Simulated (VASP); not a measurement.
Workfunction calculation, with input and output: NaCl (part 2 of 2)

Continued. System: NaCl (slab, 10 atoms in the cell). Method: Kohn-Sham DFT of a periodic cell, PBE, VASP PAW PBE potentials, recommended, no spin polarisation (VASP 6.6.1); cutoff 230 eV, 7×5×1 k-mesh, Gaussian smearing of 0.03 eV. 

Geometry of the input (Å; fractional positions):
```
3.8307  0.0000  0.0000
0.0000  5.4174  0.0000
0.0000  0.0000  21.6613
Na 0.0000  1.0000  0.3148
Na 0.5000  0.5000  0.3994
Na 0.0000  1.0000  0.5000
Na 0.5000  0.5000  0.6006
Na 0.0000  0.0000  0.6852
Cl 0.0000  0.5000  0.3051
Cl 0.5000  0.0000  0.4041
Cl 0.0000  0.5000  0.5000
Cl 0.5000  1.0000  0.5959
Cl 1.0000  0.5000  0.6949
```

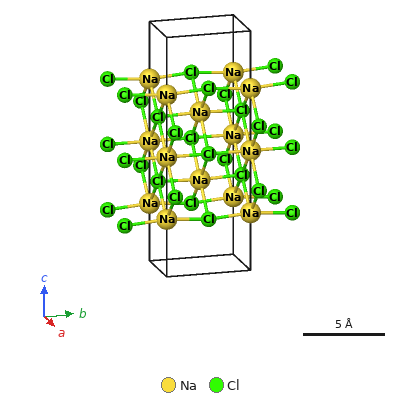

**Figure 1.** The structure (ball-and-stick view of the cell of the calculation, with the vacuum cut short, seen slightly off an axis; bonded neighbours outside the cell are drawn too).

### Parts of OUTCAR, continued
```
 E-fermi :  -3.0014     XC(G=0):  -4.5695

 val. band max:       -3.1452132742   @ k =   0.0000   0.0000   0.0000
 cond. band min:       1.1049132699   @ k =   0.0000   0.0000   0.0000
 fundamental gap:      4.2501265441
 Fermi energy:        -3.0013883818

 k-point     1 :       0.0000    0.0000    0.0000
  band No.  band energies     occupation
      1     -25.2212      2.00000
      2     -25.2205      2.00000
      3     -25.2172      2.00000
      4     -25.2151      2.00000
      5     -25.1521      2.00000
      6     -25.1512      2.00000
      7     -24.6845      2.00000
      8     -24.6786      2.00000
      9     -24.6646      2.00000
     10     -24.4803      2.00000
     11     -24.4789      2.00000
     12     -24.4654      2.00000
     13     -24.4652      2.00000
     14     -24.4514      2.00000
     15     -24.4478      2.00000
     16     -16.5639      2.00000
     17     -16.4673      2.00000
     18     -16.0170      2.00000
     19     -15.6390      2.00000
     20     -15.6381      2.00000
     21      -5.3557      2.00000
     22      -5.2529      2.00000
     23      -5.0209      2.00000
     24      -4.9526      2.00000
     25      -4.6292      2.00000
     26      -4.3370      2.00000
     27      -4.2346      2.00000
     28      -4.1534      2.00000
     29      -4.0167      2.00000
     30      -4.0096      2.00000
     31      -3.8278      2.00000
     32      -3.7694      2.00000
     33      -3.5753      2.00000
     34      -3.1459      2.00000
     35      -3.1452      2.00000
     36       1.1049      0.00000
     37       1.3975      0.00000
     38       2.5362      0.00000
     39       3.1257      0.00000
     40       3.4788      0.00000
     41       4.0893      0.00000
     42       4.2280      0.00000

 k-point     2 :       0.1429    0.0000    0.0000
  band No.  band energies     occupation
      1     -25.2237      2.00000
      2     -25.2219      2.00000
      3     -25.2186      2.00000
      4     -25.2156      2.00000
      5     -25.1512      2.00000
      6     -25.1501      2.00000
      7     -24.6861      2.00000
      8     -24.6799      2.00000
      9     -24.6636      2.00000
     10     -24.4800      2.00000
     11     -24.4769      2.00000
     12     -24.4673      2.00000
     13     -24.4664      2.00000
     14     -24.4525      2.00000
     15     -24.4494      2.00000
     16     -16.5265      2.00000
     17     -16.4427      2.00000
     18     -16.0011      2.00000
     19     -15.6179      2.00000
     20     -15.6174      2.00000
     21      -5.2727      2.00000
     22      -5.2353      2.00000
     23      -4.9566      2.00000
     24      -4.9324      2.00000
     25      -4.7271      2.00000
     26      -4.5255      2.00000
     27      -4.2959      2.00000
     28      -4.2467      2.00000
     29      -4.0123      2.00000
     30      -4.0097      2.00000
     31      -3.8607      2.00000
     32      -3.7616      2.00000
     33      -3.7603      2.00000
     34      -3.4100      2.00000
     35      -3.3863      2.00000
     36       1.4389      0.00000
     37       1.6493      0.00000
     38       2.8023      0.00000
     39       3.3355      0.00000
     40       3.6991      0.00000
     41       4.2698      0.00000
     42       4.4185      0.00000

 k-point     3 :       0.2857    0.0000    0.0000
  band No.  band energies     occupation
      1     -25.2268      2.00000
      2     -25.2267      2.00000
      3     -25.2177      2.00000
      4     -25.2156      2.00000
      5     -25.1531      2.00000
      6     -25.1517      2.00000
      7     -24.6911      2.00000
      8     -24.6786      2.00000
      9     -24.6652      2.00000
     10     -24.4818      2.00000
     11     -24.4785      2.00000
     12     -24.4724      2.00000
     13     -24.4704      2.00000
     14     -24.4503      2.00000
     15     -24.4494      2.00000
     16     -16.4386      2.00000
     17     -16.3863      2.00000
     18     -15.9668      2.00000
     19     -15.5701      2.00000
     20     -15.5700      2.00000
     21      -5.2480      2.00000
     22      -5.1756      2.00000
     23      -5.0542      2.00000
     24      -5.0412      2.00000
     25      -4.8073      2.00000
     26      -4.7936      2.00000
     27      -4.3666      2.00000
     28      -4.2737      2.00000
     29      -4.2211      2.00000
     30      -4.0134      2.00000
     31      -3.9708      2.00000
     32      -3.8734      2.00000
     33      -3.8505      2.00000
     34      -3.7831      2.00000
     35      -3.7043      2.00000
     36       2.2004      0.00000
     37       2.2989      0.00000
     38       3.4816      0.00000
     39       3.8846      0.00000
     40       4.2102      0.00000
     41       4.6550      0.00000
     42       4.6582      0.00000

 k-point     4 :       0.4286    0.0000    0.0000
  band No.  band energies     occupation
      1     -25.2346      2.00000
      2     -25.2344      2.00000
      3     -25.2154      2.00000
      4     -25.2150      2.00000
      5     -25.1529      2.00000
      6     -25.1523      2.00000
      7     -24.6997      2.00000
      8     -24.6765      2.00000
      9     -24.6652      2.00000
     10     -24.4822      2.00000
     11     -24.4809      2.00000
     12     -24.4788      2.00000
     13     -24.4784      2.00000
     14     -24.4486      2.00000
     15     -24.4473      2.00000
     16     -16.3630      2.00000
     17     -16.3398      2.00000
     18     -15.9418      2.00000
     19     -15.5314      2.00000
     20     -15.5310      2.00000
     21      -5.4905      2.00000
     22      -5.4290      2.00000
     23      -5.3422      2.00000
     24      -4.8344      2.00000
     25      -4.7470      2.00000
     26      -4.6676      2.00000
     27      -4.6310      2.00000
     28      -4.2842      2.00000
     29      -4.2168      2.00000
     30      -4.0939      2.00000
     31      -4.0891      2.00000
     32      -4.0419      2.00000
     33      -4.0414      2.00000
     34      -3.7371      2.00000
     35      -3.6880      2.00000
     36       3.1698      0.00000
     37       3.2445      0.00000
     38       4.0857      0.00000
     39       4.2612      0.00000
     40       4.4526      0.00000
     41       4.5787      0.00000
     42       4.6983      0.00000

 k-point     5 :       0.0000    0.2000    0.0000
  band No.  band energies     occupation
      1     -25.2209      2.00000
      2     -25.2205      2.00000
      3     -25.2194      2.00000
      4     -25.2174      2.00000
      5     -25.1528      2.00000
      6     -25.1509      2.00000
      7     -24.6844      2.00000
      8     -24.6808      2.00000
      9     -24.6653      2.00000
     10     -24.4800      2.00000
     11     -24.4799      2.00000
     12     -24.4659      2.00000
     13     -24.4644      2.00000
     14     -24.4534      2.00000
     15     -24.4502      2.00000
     16     -16.5350      2.00000
     17     -16.4524      2.00000
     18     -16.0249      2.00000
     19     -15.6343      2.00000
     20     -15.6341      2.00000
     21      -5.4971      2.00000
     22      -5.3346      2.00000
     23      -5.2562      2.00000
     24      -4.9045      2.00000
     25      -4.4991      2.00000
     26      -4.2621      2.00000
     27      -4.2074      2.00000
     28      -4.1471      2.00000
     29      -4.1429      2.00000
     30      -3.9626      2.00000
     31      -3.8142      2.00000
     32      -3.7789      2.00000
     33      -3.6005      2.00000
     34      -3.1555      2.00000
     35      -3.1553      2.00000
     36       1.4787      0.00000
     37       1.6707      0.00000
     38       2.7206      0.00000
     39       3.2777      0.00000
     40       3.6122      0.00000
     41       4.0760      0.00000
     42       4.2208      0.00000

 [... the levels of 6 k-points are left out ...]

 k-point    12 :       0.4286    0.4000    0.0000
  band No.  band energies     occupation
      1     -25.2313      2.00000
      2     -25.2312      2.00000
      3     -25.2151      2.00000
      4     -25.2132      2.00000
      5     -25.1506      2.00000
      6     -25.1500      2.00000
      7     -24.6968      2.00000
      8     -24.6754      2.00000
      9     -24.6642      2.00000
     10     -24.4798      2.00000
     11     -24.4788      2.00000
     12     -24.4776      2.00000
     13     -24.4744      2.00000
     14     -24.4476      2.00000
     15     -24.4464      2.00000
     16     -16.3332      2.00000
     17     -16.3133      2.00000
     18     -15.9186      2.00000
     19     -15.5074      2.00000
     20     -15.5069      2.00000
     21      -5.6723      2.00000
     22      -5.4300      2.00000
     23      -5.4139      2.00000
     24      -5.0487      2.00000
     25      -5.0291      2.00000
     26      -4.6727      2.00000
     27      -4.4544      2.00000
     28      -4.4116      2.00000
     29      -4.2807      2.00000
     30      -4.0813      2.00000
     31      -4.0759      2.00000
     32      -4.0639      2.00000
     33      -3.9810      2.00000
     34      -3.7818      2.00000
     35      -3.6965      2.00000
     36       3.1451      0.00000
     37       3.3947      0.00000
     38       3.9202      0.00000
     39       4.4648      0.00000
     40       4.5139      0.00000
     41       4.9949      0.00000
     42       5.1421      0.00000

------------------------ aborting loop because EDIFF is reached ----------------------------------------

  FORCE on cell =-STRESS in cart. coord.  units (eV):
  Direction    XX          YY          ZZ          XY          YZ          ZX
  --------------------------------------------------------------------------------------
  -------------------------------------------------------------------------------------
  Total       -8.3999787    -10.5299169    -12.2374880     -0.0000000      0.0000000      0.0000000
  in kB      -29.9394414    -37.5310273    -43.6172003     -0.0000000      0.0000000      0.0000000
  external PRESSURE =     -37.0292230 kB  Pullay stress =       0.0000000 kB

 VOLUME and BASIS-vectors are now :
 -----------------------------------------------------------------------------
  energy-cutoff  :      230.00
  volume of cell :      449.52
      direct lattice vectors                 reciprocal lattice vectors
     3.830652020  0.000000000  0.000000000     0.261052164  0.000000000  0.000000000
     0.000000000  5.417360000  0.000000000     0.000000000  0.184591757  0.000000000
     0.000000000  0.000000000 21.661307900     0.000000000  0.000000000  0.046165264

 POSITION                                       TOTAL-FORCE (eV/Angst)
 -----------------------------------------------------------------------------------
      0.00000      0.00000      6.81854         0.000000      0.000000     -0.000401
      1.91533      2.70868      8.65052         0.000000      0.000000      0.005445
      0.00000      0.00000     10.83065         0.000000      0.000000      0.000000
      1.91533      2.70868     13.01079         0.000000      0.000000     -0.005445
      0.00000      0.00000     14.84276        -0.000000      0.000000      0.000401
      0.00000      2.70868      6.60991         0.000000     -0.000000      0.004848
      1.91533      0.00000      8.75259         0.000000      0.000000      0.000416
      0.00000      2.70868     10.83065         0.000000      0.000000      0.000000
      1.91533      0.00000     12.90872         0.000000      0.000000     -0.000416
      0.00000      2.70868     15.05140         0.000000     -0.000000     -0.004848
 -----------------------------------------------------------------------------------
    total drift:                               -0.000000      0.000000      0.000000

  FREE ENERGIE OF THE ION-ELECTRON SYSTEM (eV)
  ---------------------------------------------------
  free  energy   TOTEN  =       -32.5465632288 eV

  energy  without entropy=      -32.5465632288  energy(sigma->0) =      -32.54656323

 vacuum level on the upper side and lower side of the slab         3.033         3.033
```

### CONTCAR
```
NaCl
   1.00000000000000
     3.8306520200000000    0.0000000000000000    0.0000000000000000
     0.0000000000000000    5.4173600000000004    0.0000000000000000
     0.0000000000000000    0.0000000000000000   21.6613079000000006
  Na              Cl
     5     5
Direct
     0.0000000000000000    0.0000000000000000    0.3147798832849915
     0.5000000000000000    0.5000000000000000    0.3993536734134651
     0.0000000000000000    0.0000000000000000    0.5000000000000000
     0.5000000000000000    0.5000000000000000    0.6006463265865349
     0.0000000000000000    0.0000000000000000    0.6852201167150085
     0.0000000000000000    0.5000000000000000    0.3051481104046871
     0.5000000000000000    0.0000000000000000    0.4040657096485063
     0.0000000000000000    0.5000000000000000    0.5000000000000000
     0.5000000000000000    0.0000000000000000    0.5959342903514937
     0.0000000000000000    0.5000000000000000    0.6948518895953129

  0.00000000E+00  0.00000000E+00  0.00000000E+00
  0.00000000E+00  0.00000000E+00  0.00000000E+00
  0.00000000E+00  0.00000000E+00  0.00000000E+00
  0.00000000E+00  0.00000000E+00  0.00000000E+00
  0.00000000E+00  0.00000000E+00  0.00000000E+00
  0.00000000E+00  0.00000000E+00  0.00000000E+00
  0.00000000E+00  0.00000000E+00  0.00000000E+00
  0.00000000E+00  0.00000000E+00  0.00000000E+00
  0.00000000E+00  0.00000000E+00  0.00000000E+00
  0.00000000E+00  0.00000000E+00  0.00000000E+00
```

Cost: the VASP run behind this needed 31 s of wall time on 4 MPI ranks of Intel Xeon Platinum 8488C (Sapphire Rapids). Command: `mpirun -np 4 vasp_std > vasp.out`. The host was shared with other jobs, which can slow a run.

Refining the calculation:

A setting needs another look in the VASP run above. ENCUT = 230 eV lies below the default cutoff (ENMAX) of the Na_pv potential. An incomplete basis shows most in the stress, where it acts as a false pressure (Pulay stress), and so also in a relaxed cell. The usual choice for stresses is about 1.3 times the largest ENMAX.

The run was repeated with this line in the INCAR, all else as before:

```
ENCUT = 340
```

|  | first run | second run |
| --- | --- | --- |
| pressure (GPa) | -3.70 | 0.57 |
| largest force on an atom (eV/Å) | 0.005 | 0.011 |

With the change the pressure rises by 4.27 GPa. As far as this setting goes, the second run's values are the better ones. The other settings and the input cell are as before, and weren't tested.

Both runs used VASP 6.6.1, the later one in a build with local bug fixes that don't change this comparison. The second took 212 s on one core of an Intel Xeon Platinum 8375C, on a shared host.
